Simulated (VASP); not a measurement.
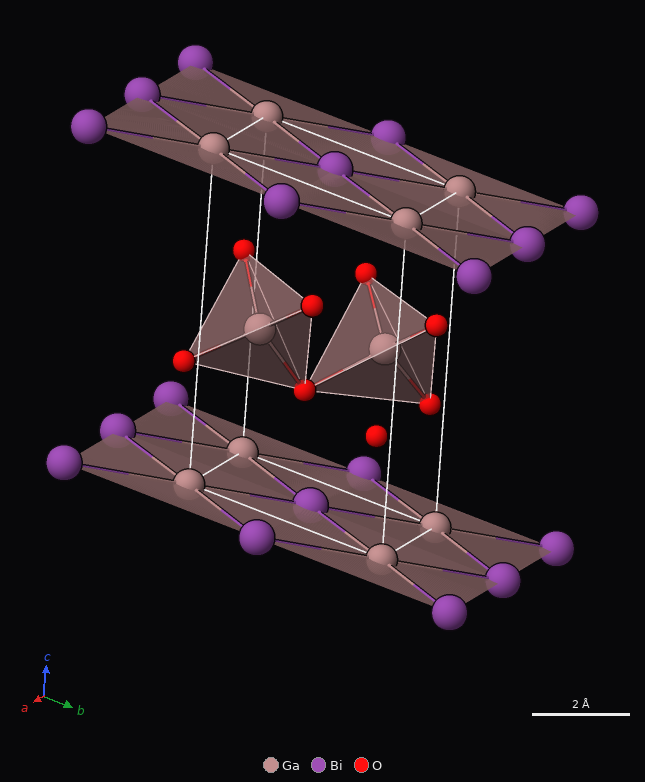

**Figure 1.** The structure as given in the input (polyhedral view of the cell of the calculation, set on other vectors, seen slightly off an axis; polyhedra are completed across the faces of the cell). An atom can appear more than once, as a periodic image.

**Ga$_{3}$BiO$_{4}$: geometry relaxation (part 1 of 4)**

Ga$_{3}$BiO$_{4}$ (P1, 8 atoms in the cell), computed with Kohn-Sham DFT of a periodic cell, PBE, VASP PAW PBE potentials, recommended, no spin polarisation (VASP 6.6.1).

The structure was built on a prototype by a generator; it need not be a known phase.

## INCAR
```
SYSTEM = Ga3BiO4
  ALGO = Fast
  EDIFF = 1E-5
  EDIFFG = -0.03
  ENCUT = 520
  GGA = PE
  IBRION = 2
  ISIF = 3
  ISMEAR = 0
  ISYM = 0
  KPAR = 8
  LASPH = .True.
  LCHARG = .False.
  LREAL = Auto
  LWAVE = .False.
  NELM = 80
  NSW = 110
  PREC = Normal
  SIGMA = 0.15
```

## KPOINTS
```
k-points
0
Gamma
  7 7 7
  0 0 0
```

## POSCAR
```
Ga3BiO4
1.0
   -2.1747904200      2.0741920600      6.3629668000
    2.1728368600     -2.2381664800      6.4180134700
    2.1886440900      2.2520201500     -6.4186771900
Ga Bi O
3 1 4
Direct
    0.2333957500      0.7486904700      0.4844818500
    0.7310107700      0.2376793600      0.4786880300
    0.9991513000      0.9980138000      0.0014288000
    0.5023634600      0.4883144600      0.9961082500
    0.0898354800      0.0831170000      0.5001639600
    0.4289877500      0.9031511200      0.9986098100
    0.5855661900      0.5780972100      0.4978687600
    0.8935670000      0.3976881500      0.9802336800
```

Launched with:
```bash
cat potpaw_PBE.64/Ga_d/POTCAR potpaw_PBE.64/Bi_d/POTCAR potpaw_PBE.64/O/POTCAR > POTCAR
mpirun -np 8 vasp_std > vasp.out
```

## OSZICAR
```
N       E                     dE             d eps       ncg     rms          rms(c)
DAV:   1     0.980561885435E+03    0.98056E+03   -0.38005E+04 17880   0.279E+03
DAV:   2     0.139046452062E+03   -0.84152E+03   -0.81144E+03 16922   0.730E+02
DAV:   3    -0.343536388402E+02   -0.17340E+03   -0.16706E+03 18452   0.244E+02
DAV:   4    -0.490658424802E+02   -0.14712E+02   -0.14503E+02 21282   0.746E+01
DAV:   5    -0.495210164633E+02   -0.45517E+00   -0.45263E+00 19990   0.125E+01    0.155E+01
RMM:   6    -0.420598614608E+02    0.74612E+01   -0.29673E+01 19592   0.213E+01    0.447E+00
RMM:   7    -0.422028486370E+02   -0.14299E+00   -0.33299E+00 21774   0.839E+00    0.324E+00
RMM:   8    -0.421797863884E+02    0.23062E-01   -0.76990E-01 20532   0.464E+00    0.957E-01
RMM:   9    -0.421706036483E+02    0.91827E-02   -0.20951E-01 24165   0.206E+00    0.465E-01
RMM:  10    -0.421783207015E+02   -0.77171E-02   -0.12705E-01 22465   0.122E+00    0.184E-01
RMM:  11    -0.421812767337E+02   -0.29560E-02   -0.26660E-02 20861   0.895E-01    0.145E-01
RMM:  12    -0.421822457860E+02   -0.96905E-03   -0.21198E-02 23415   0.439E-01    0.402E-02
RMM:  13    -0.421826168085E+02   -0.37102E-03   -0.47727E-03 22260   0.290E-01    0.216E-02
RMM:  14    -0.421828853014E+02   -0.26849E-03   -0.28905E-03 18868   0.145E-01    0.794E-03
RMM:  15    -0.421829640334E+02   -0.78732E-04   -0.87899E-04 17054   0.111E-01    0.764E-03
RMM:  16    -0.421830148786E+02   -0.50845E-04   -0.55253E-04 15402   0.658E-02    0.269E-03
RMM:  17    -0.421830337350E+02   -0.18856E-04   -0.20890E-04 14285   0.497E-02    0.313E-03
RMM:  18    -0.421830445706E+02   -0.10836E-04   -0.12211E-04 13322   0.341E-02    0.118E-03
RMM:  19    -0.421830493612E+02   -0.47906E-05   -0.52010E-05 12233   0.257E-02
   1 F= -.42183049E+02 E0= -.42171844E+02  d E =-.421830E+02
       N       E                     dE             d eps       ncg     rms          rms(c)
DAV:   1    -0.418494539731E+02    0.33359E+00   -0.11248E+02 16692   0.575E+01    0.260E+00
RMM:   2    -0.422311305657E+02   -0.38168E+00   -0.49131E+00 20519   0.151E+01    0.137E+00
RMM:   3    -0.422916884460E+02   -0.60558E-01   -0.11098E+00 24205   0.612E+00    0.796E-01
RMM:   4    -0.422888117638E+02    0.28767E-02   -0.12927E-01 24395   0.212E+00    0.276E-01
RMM:   5    -0.422896423390E+02   -0.83058E-03   -0.27056E-02 24254   0.957E-01    0.648E-02
RMM:   6    -0.422903850126E+02   -0.74267E-03   -0.85401E-03 24894   0.473E-01    0.434E-02
RMM:   7    -0.422906683604E+02   -0.28335E-03   -0.32131E-03 23465   0.250E-01    0.157E-02
RMM:   8    -0.422907993311E+02   -0.13097E-03   -0.14266E-03 20729   0.148E-01    0.648E-03
RMM:   9    -0.422908596582E+02   -0.60327E-04   -0.66804E-04 16620   0.907E-02    0.370E-03
RMM:  10    -0.422908877737E+02   -0.28116E-04   -0.31413E-04 15273   0.617E-02    0.149E-03
RMM:  11    -0.422909022094E+02   -0.14436E-04   -0.15885E-04 14343   0.431E-02    0.126E-03
RMM:  12    -0.422909091081E+02   -0.68987E-05   -0.76955E-05 13510   0.310E-02
   2 F= -.42290909E+02 E0= -.42280330E+02  d E =-.107860E+00
       N       E                     dE             d eps       ncg     rms          rms(c)
DAV:   1    -0.422808585754E+02    0.10044E-01   -0.14377E+01 17486   0.200E+01    0.939E-01
RMM:   2    -0.423226611895E+02   -0.41803E-01   -0.56362E-01 21181   0.516E+00    0.485E-01
RMM:   3    -0.423279321311E+02   -0.52709E-02   -0.11925E-01 24199   0.203E+00    0.259E-01
RMM:   4    -0.423277075902E+02    0.22454E-03   -0.16361E-02 23976   0.749E-01    0.843E-02
RMM:   5    -0.423278703345E+02   -0.16274E-03   -0.33984E-03 24462   0.341E-01    0.235E-02
RMM:   6    -0.423279694572E+02   -0.99123E-04   -0.11282E-03 22665   0.169E-01    0.142E-02
RMM:   7    -0.423280064011E+02   -0.36944E-04   -0.41932E-04 17951   0.917E-02    0.358E-03
RMM:   8    -0.423280241961E+02   -0.17795E-04   -0.19622E-04 15670   0.572E-02    0.253E-03
RMM:   9    -0.423280319681E+02   -0.77720E-05   -0.90004E-05 14215   0.396E-02
   3 F= -.42328032E+02 E0= -.42317212E+02  d E =-.144983E+00
       N       E                     dE             d eps       ncg     rms          rms(c)
DAV:   1    -0.423407117008E+02   -0.12688E-01   -0.14600E+01 15992   0.198E+01    0.111E+00
RMM:   2    -0.423646134788E+02   -0.23902E-01   -0.49090E-01 20377   0.466E+00    0.571E-01
RMM:   3    -0.423641322560E+02    0.48122E-03   -0.96405E-02 23701   0.194E+00    0.277E-01
RMM:   4    -0.423636721229E+02    0.46013E-03   -0.13088E-02 24188   0.719E-01    0.110E-01
RMM:   5    -0.423637436664E+02   -0.71544E-04   -0.26833E-03 24596   0.313E-01    0.282E-02
RMM:   6    -0.423638185632E+02   -0.74897E-04   -0.88146E-04 22778   0.153E-01    0.126E-02
RMM:   7    -0.423638479959E+02   -0.29433E-04   -0.33361E-04 17302   0.851E-02    0.476E-03
RMM:   8    -0.423638616641E+02   -0.13668E-04   -0.15635E-04 15656   0.552E-02    0.275E-03
RMM:   9    -0.423638677779E+02   -0.61138E-05   -0.70951E-05 14020   0.370E-02
   4 F= -.42363868E+02 E0= -.42353335E+02  d E =-.358358E-01
       N       E                     dE             d eps       ncg     rms          rms(c)
DAV:   1    -0.423640651484E+02   -0.20348E-03   -0.92339E-01 18740   0.501E+00    0.284E-01
RMM:   2    -0.423656414145E+02   -0.15763E-02   -0.32168E-02 20354   0.119E+00    0.145E-01
RMM:   3    -0.423656130692E+02    0.28345E-04   -0.60080E-03 23400   0.491E-01    0.728E-02
RMM:   4    -0.423655709958E+02    0.42073E-04   -0.91598E-04 22995   0.188E-01    0.266E-02
RMM:   5    -0.423655790703E+02   -0.80745E-05   -0.20455E-04 19162   0.915E-02    0.703E-03
RMM:   6    -0.423655851366E+02   -0.60663E-05   -0.73269E-05 15130   0.469E-02
   5 F= -.42365585E+02 E0= -.42355097E+02  d E =-.375532E-01
       N       E                     dE             d eps       ncg     rms          rms(c)
DAV:   1    -0.424216251198E+02   -0.56046E-01   -0.76410E+00 17816   0.201E+01    0.177E+00
RMM:   2    -0.423864503331E+02    0.35175E-01   -0.42536E-01 20724   0.566E+00    0.806E-01
RMM:   3    -0.423800531629E+02    0.63972E-02   -0.13440E-01 21182   0.275E+00    0.255E-01
RMM:   4    -0.423802425936E+02   -0.18943E-03   -0.25680E-02 24268   0.107E+00    0.123E-01
RMM:   5    -0.423802834373E+02   -0.40844E-04   -0.45823E-03 24617   0.401E-01    0.487E-02
RMM:   6    -0.423803337562E+02   -0.50319E-04   -0.10437E-03 23800   0.186E-01    0.289E-02
RMM:   7    -0.423803462221E+02   -0.12466E-04   -0.34068E-04 20670   0.102E-01    0.111E-02
RMM:   8    -0.423803583040E+02   -0.12082E-04   -0.14594E-04 16607   0.625E-02    0.623E-03
RMM:   9    -0.423803628649E+02   -0.45609E-05   -0.61118E-05 14914   0.415E-02
   6 F= -.42380363E+02 E0= -.42369831E+02  d E =-.147777E-01
       N       E                     dE             d eps       ncg     rms          rms(c)
DAV:   1    -0.423814171096E+02   -0.10588E-02   -0.12892E-01 19592   0.257E+00    0.230E-01
RMM:   2    -0.423807940202E+02    0.62309E-03   -0.67974E-03 20728   0.693E-01    0.104E-01
RMM:   3    -0.423806772450E+02    0.11678E-03   -0.20790E-03 21191   0.332E-01    0.341E-02
RMM:   4    -0.423806707213E+02    0.65236E-05   -0.38015E-04 23021   0.132E-01    0.152E-02
RMM:   5    -0.423806707231E+02   -0.17335E-08   -0.80342E-05 16599   0.564E-02
   7 F= -.42380671E+02 E0= -.42370133E+02  d E =-.150856E-01
       N       E                     dE             d eps       ncg     rms          rms(c)
DAV:   1    -0.423821256580E+02   -0.14549E-02   -0.16457E+00 17070   0.730E+00    0.440E-01
RMM:   2    -0.423840481616E+02   -0.19225E-02   -0.56524E-02 21501   0.178E+00    0.225E-01
RMM:   3    -0.423840670797E+02   -0.18918E-04   -0.13584E-02 23727   0.770E-01    0.901E-02
RMM:   4    -0.423840720855E+02   -0.50058E-05   -0.22014E-03 24148   0.311E-01    0.332E-02
RMM:   5    -0.423840986227E+02   -0.26537E-04   -0.46768E-04 23130   0.135E-01    0.120E-02
RMM:   6    -0.423841092003E+02   -0.10578E-04   -0.13498E-04 18365   0.697E-02    0.646E-03
RMM:   7    -0.423841133909E+02   -0.41905E-05   -0.49631E-05 13753   0.389E-02
   8 F= -.42384113E+02 E0= -.42373571E+02  d E =-.344267E-02
       N       E                     dE             d eps       ncg     rms          rms(c)
DAV:   1    -0.423841953198E+02   -0.86119E-04   -0.47839E-02 19320   0.125E+00    0.748E-02
RMM:   2    -0.423842439885E+02   -0.48669E-04   -0.15728E-03 20842   0.300E-01    0.381E-02
RMM:   3    -0.423842468041E+02   -0.28155E-05   -0.42453E-04 22690   0.136E-01    0.148E-02
RMM:   4    -0.423842484141E+02   -0.16100E-05   -0.76712E-05 17569   0.613E-02
   9 F= -.42384248E+02 E0= -.42373704E+02  d E =-.357769E-02
       N       E                     dE             d eps       ncg     rms          rms(c)
DAV:   1    -0.423858182511E+02   -0.15714E-02   -0.98580E-01 17462   0.577E+00    0.404E-01
RMM:   2    -0.423858962229E+02   -0.77972E-04   -0.36543E-02 20662   0.142E+00    0.181E-01
RMM:   3    -0.423857972744E+02    0.98949E-04   -0.79405E-03 22266   0.648E-01    0.739E-02
RMM:   4    -0.423857919686E+02    0.53058E-05   -0.16016E-03 23217   0.276E-01    0.239E-02
RMM:   5    -0.423858172633E+02   -0.25295E-04   -0.36498E-04 22974   0.121E-01    0.101E-02
RMM:   6    -0.423858251157E+02   -0.78524E-05   -0.98453E-05 17319   0.619E-02
  10 F= -.42385825E+02 E0= -.42375274E+02  d E =-.157670E-02
       N       E                     dE             d eps       ncg     rms          rms(c)
DAV:   1    -0.423858777505E+02   -0.60487E-04   -0.22054E-02 19552   0.862E-01    0.587E-02
RMM:   2    -0.423858839124E+02   -0.61620E-05   -0.83761E-04 20632   0.214E-01    0.268E-02
RMM:   3    -0.423858814172E+02    0.24953E-05   -0.18694E-04 20822   0.972E-02    0.107E-02
RMM:   4    -0.423858821462E+02   -0.72897E-06   -0.43162E-05 14373   0.474E-02
  11 F= -.42385882E+02 E0= -.42375328E+02  d E =-.163373E-02
       N       E                     dE             d eps       ncg     rms          rms(c)
DAV:   1    -0.423866496566E+02   -0.76824E-03   -0.32703E-01 18506   0.344E+00    0.230E-01
RMM:   2    -0.423865493814E+02    0.10028E-03   -0.10827E-02 20466   0.825E-01    0.112E-01
RMM:   3    -0.423864471446E+02    0.10224E-03   -0.28148E-03 21416   0.391E-01    0.366E-02
RMM:   4    -0.423864640943E+02   -0.16950E-04   -0.61052E-04 23533   0.168E-01    0.177E-02
RMM:   5    -0.423864676234E+02   -0.35291E-05   -0.11790E-04 18293   0.687E-02    0.686E-03
RMM:   6    -0.423864686886E+02   -0.10652E-05   -0.31016E-05 13448   0.426E-02
  12 F= -.42386469E+02 E0= -.42375902E+02  d E =-.586542E-03
       N       E                     dE             d eps       ncg     rms          rms(c)
DAV:   1    -0.423865541206E+02   -0.86497E-04   -0.28040E-02 20036   0.100E+00    0.666E-02
RMM:   2    -0.423865466648E+02    0.74558E-05   -0.91614E-04 20448   0.237E-01    0.325E-02
RMM:   3    -0.423865380916E+02    0.85732E-05   -0.24209E-04 20626   0.112E-01    0.106E-02
RMM:   4    -0.423865382442E+02   -0.15257E-06   -0.51052E-05 15207   0.532E-02
  13 F= -.42386538E+02 E0= -.42375969E+02  d E =-.656098E-03
       N       E                     dE             d eps       ncg     rms          rms(c)
DAV:   1    -0.423869597681E+02   -0.42168E-03   -0.32194E-01 16058   0.314E+00    0.209E-01
RMM:   2    -0.423871721901E+02   -0.21242E-03   -0.99963E-03 21471   0.761E-01    0.115E-01
RMM:   3    -0.423870385059E+02    0.13368E-03   -0.24445E-03 23035   0.340E-01    0.332E-02
RMM:   4    -0.423870631223E+02   -0.24616E-04   -0.47477E-04 23056   0.148E-01    0.157E-02
RMM:   5    -0.423870694982E+02   -0.63759E-05   -0.98778E-05 17186   0.660E-02
  14 F= -.42387069E+02 E0= -.42376518E+02  d E =-.531254E-03
       N       E                     dE             d eps       ncg     rms          rms(c)
DAV:   1    -0.423871474904E+02   -0.84368E-04   -0.19854E-02 17852   0.783E-01    0.519E-02
RMM:   2    -0.423871647467E+02   -0.17256E-04   -0.67486E-04 21428   0.203E-01    0.286E-02
RMM:   3    -0.423871588580E+02    0.58887E-05   -0.17964E-04 20937   0.905E-02    0.850E-03
RMM:   4    -0.423871598749E+02   -0.10169E-05   -0.29905E-05 12170   0.424E-02
  15 F= -.42387160E+02 E0= -.42376613E+02  d E =-.621631E-03
       N       E                     dE             d eps       ncg     rms          rms(c)
DAV:   1    -0.423872591026E+02   -0.10024E-03   -0.78742E-02 16310   0.156E+00    0.103E-01
RMM:   2    -0.423873139487E+02   -0.54846E-04   -0.24935E-03 21630   0.384E-01    0.570E-02
RMM:   3    -0.423872853685E+02    0.28580E-04   -0.63584E-04 23165   0.170E-01    0.166E-02
RMM:   4    -0.423872902198E+02   -0.48514E-05   -0.11026E-04 19845   0.731E-02    0.759E-03
RMM:   5    -0.423872917262E+02   -0.15064E-05   -0.25559E-05 11567   0.377E-02
  16 F= -.42387292E+02 E0= -.42376754E+02  d E =-.753482E-03
       N       E                     dE             d eps       ncg     rms          rms(c)
DAV:   1    -0.423872149097E+02    0.75310E-04   -0.31475E-01 15950   0.311E+00    0.207E-01
RMM:   2    -0.423874182412E+02   -0.20333E-03   -0.97857E-03 21468   0.753E-01    0.114E-01
RMM:   3    -0.423872879193E+02    0.13032E-03   -0.24144E-03 23092   0.338E-01    0.329E-02
RMM:   4    -0.423873118378E+02   -0.23918E-04   -0.46632E-04 23051   0.146E-01    0.156E-02
RMM:   5    -0.423873182982E+02   -0.64605E-05   -0.99442E-05 17297   0.657E-02
  17 F= -.42387318E+02 E0= -.42376797E+02  d E =-.780054E-03
       N       E                     dE             d eps       ncg     rms          rms(c)
DAV:   1    -0.423872998344E+02    0.12003E-04   -0.14334E-01 15950   0.210E+00    0.140E-01
RMM:   2    -0.423873892105E+02   -0.89376E-04   -0.44259E-03 21532   0.509E-01    0.772E-02
RMM:   3    -0.423873274387E+02    0.61772E-04   -0.10860E-03 22892   0.227E-01    0.221E-02
RMM:   4    -0.423873355976E+02   -0.81589E-05   -0.20331E-04 21657   0.980E-02    0.104E-02
RMM:   5    -0.423873371837E+02   -0.15862E-05   -0.38408E-05 13501   0.461E-02
  18 F= -.42387337E+02 E0= -.42376806E+02  d E =-.798940E-03
       N       E                     dE             d eps       ncg     rms          rms(c)
DAV:   1    -0.423873398428E+02   -0.42453E-05   -0.35734E-02 16688   0.105E+00    0.703E-02
RMM:   2    -0.423873629344E+02   -0.23092E-04   -0.11133E-03 21373   0.257E-01    0.386E-02
RMM:   3    -0.423873481106E+02    0.14824E-04   -0.28293E-04 22275   0.115E-01    0.112E-02
RMM:   4    -0.423873499950E+02   -0.18844E-05   -0.47864E-05 14479   0.506E-02
  19 F= -.42387350E+02 E0= -.42376823E+02  d E =-.811751E-03
       N       E                     dE             d eps       ncg     rms          rms(c)
DAV:   1    -0.423874714377E+02   -0.12333E-03   -0.16628E-01 15926   0.216E+00    0.142E-01
RMM:   2    -0.423876545593E+02   -0.18312E-03   -0.52656E-03 21629   0.518E-01    0.735E-02
RMM:   3    -0.423876177481E+02    0.36811E-04   -0.99915E-04 23299   0.215E-01    0.277E-02
RMM:   4    -0.423876169427E+02    0.80532E-06   -0.19197E-04 20805   0.923E-02    0.755E-03
RMM:   5    -0.423876195622E+02   -0.26195E-05   -0.45227E-05 14204   0.447E-02
  20 F= -.42387620E+02 E0= -.42377098E+02  d E =-.269567E-03
       N       E                     dE             d eps       ncg     rms          rms(c)
DAV:   1    -0.423876754381E+02   -0.58495E-04   -0.18790E-02 17876   0.727E-01    0.477E-02
RMM:   2    -0.423876992487E+02   -0.23811E-04   -0.62925E-04 21409   0.179E-01    0.247E-02
RMM:   3    -0.423876953837E+02    0.38650E-05   -0.12675E-04 19296   0.764E-02    0.933E-03
RMM:   4    -0.423876948869E+02    0.49684E-06   -0.24866E-05 12046   0.383E-02
  21 F= -.42387695E+02 E0= -.42377175E+02  d E =-.344892E-03
       N       E                     dE             d eps       ncg     rms          rms(c)
DAV:   1    -0.423877445244E+02   -0.49141E-04   -0.74785E-02 16010   0.145E+00    0.952E-02
RMM:   2    -0.423878291312E+02   -0.84607E-04   -0.23903E-03 21489   0.349E-01    0.492E-02
RMM:   3    -0.423878134939E+02    0.15637E-04   -0.46342E-04 22605   0.147E-01    0.187E-02
RMM:   4    -0.423878133223E+02    0.17154E-06   -0.93619E-05 18328   0.649E-02
  22 F= -.42387813E+02 E0= -.42377297E+02  d E =-.463327E-03
       N       E                     dE             d eps       ncg     rms          rms(c)
DAV:   1    -0.423876420256E+02    0.17147E-03   -0.29883E-01 15890   0.289E+00    0.190E-01
RMM:   2    -0.423879710362E+02   -0.32901E-03   -0.94339E-03 21560   0.692E-01    0.983E-02
RMM:   3    -0.423879089153E+02    0.62121E-04   -0.17928E-03 23285   0.289E-01    0.372E-02
RMM:   4    -0.423879091939E+02   -0.27855E-06   -0.35598E-04 22473   0.124E-01    0.104E-02
RMM:   5    -0.423879151696E+02   -0.59757E-05   -0.85292E-05 16204   0.563E-02
  23 F= -.42387915E+02 E0= -.42377405E+02  d E =-.565175E-03
       N       E                     dE             d eps       ncg     rms          rms(c)
DAV:   1    -0.423878399739E+02    0.69220E-04   -0.66538E-02 16028   0.136E+00    0.906E-02
RMM:   2    -0.423879074955E+02   -0.67522E-04   -0.20667E-03 21326   0.324E-01    0.465E-02
RMM:   3    -0.423878917635E+02    0.15732E-04   -0.39120E-04 22574   0.136E-01    0.179E-02
RMM:   4    -0.423878909699E+02    0.79357E-06   -0.68022E-05 17348   0.584E-02
  24 F= -.42387891E+02 E0= -.42377377E+02  d E =-.540975E-03
       N       E                     dE             d eps       ncg     rms          rms(c)
DAV:   1    -0.423878925024E+02   -0.73892E-06   -0.26535E-02 16598   0.862E-01    0.583E-02
RMM:   2    -0.423879201526E+02   -0.27650E-04   -0.84474E-04 20979   0.211E-01    0.296E-02
RMM:   3    -0.423879139591E+02    0.61935E-05   -0.17229E-04 20844   0.904E-02    0.110E-02
RMM:   4    -0.423879131280E+02    0.83109E-06   -0.30444E-05 12541   0.417E-02
  25 F= -.42387913E+02 E0= -.42377402E+02  d E =-.563133E-03
       N       E                     dE             d eps       ncg     rms          rms(c)
DAV:   1    -0.423884594644E+02   -0.54551E-03   -0.41178E-02 20002   0.137E+00    0.136E-01
RMM:   2    -0.423882269061E+02    0.23256E-03   -0.19379E-03 20613   0.384E-01    0.688E-02
RMM:   3    -0.423881459457E+02    0.80960E-04   -0.62799E-04 20443   0.184E-01    0.195E-02
RMM:   4    -0.423881440084E+02    0.19373E-05   -0.13430E-04 20890   0.823E-02    0.807E-03
RMM:   5    -0.423881439999E+02    0.84638E-08   -0.27646E-05 11473   0.382E-02
  26 F= -.42388144E+02 E0= -.42377621E+02  d E =-.230872E-03
```

Run time: the PBE cell relaxation behind this (8 atoms in its input) took 24 min (wall time) on 8 MPI ranks of AMD EPYC 9R45 (Zen 5). The host was shared with other jobs.

A closer look at the VASP input:

There is a warning in the output of the VASP run above:

```
You have a (more or less) 'small supercell' and for smaller cells
it is recommended to use the reciprocal-space projection scheme!
The real-space optimization is not efficient for small cells and it
is also less accurate ...
Therefore, set LREAL=.FALSE. in the INCAR file.
```

LREAL = Auto evaluates the projectors on a real-space grid. That approximation is meant to save time in large cells, and LREAL = .FALSE. avoids its error.

So the calculation was run again with this line in the INCAR, and nothing else changed:

```
LREAL = .FALSE.
```

The warning no longer appears.

|  | first run | second run |
| --- | --- | --- |
| energy per atom, σ → 0 (eV) | -5.2972 | -5.2972 |

Here the values hardly move, which could only be known by checking.

Both runs used VASP 6.6.1, the later one in a build with local bug fixes. The second took 90 min on one core of an Intel Xeon 6975P-C, on a shared host.
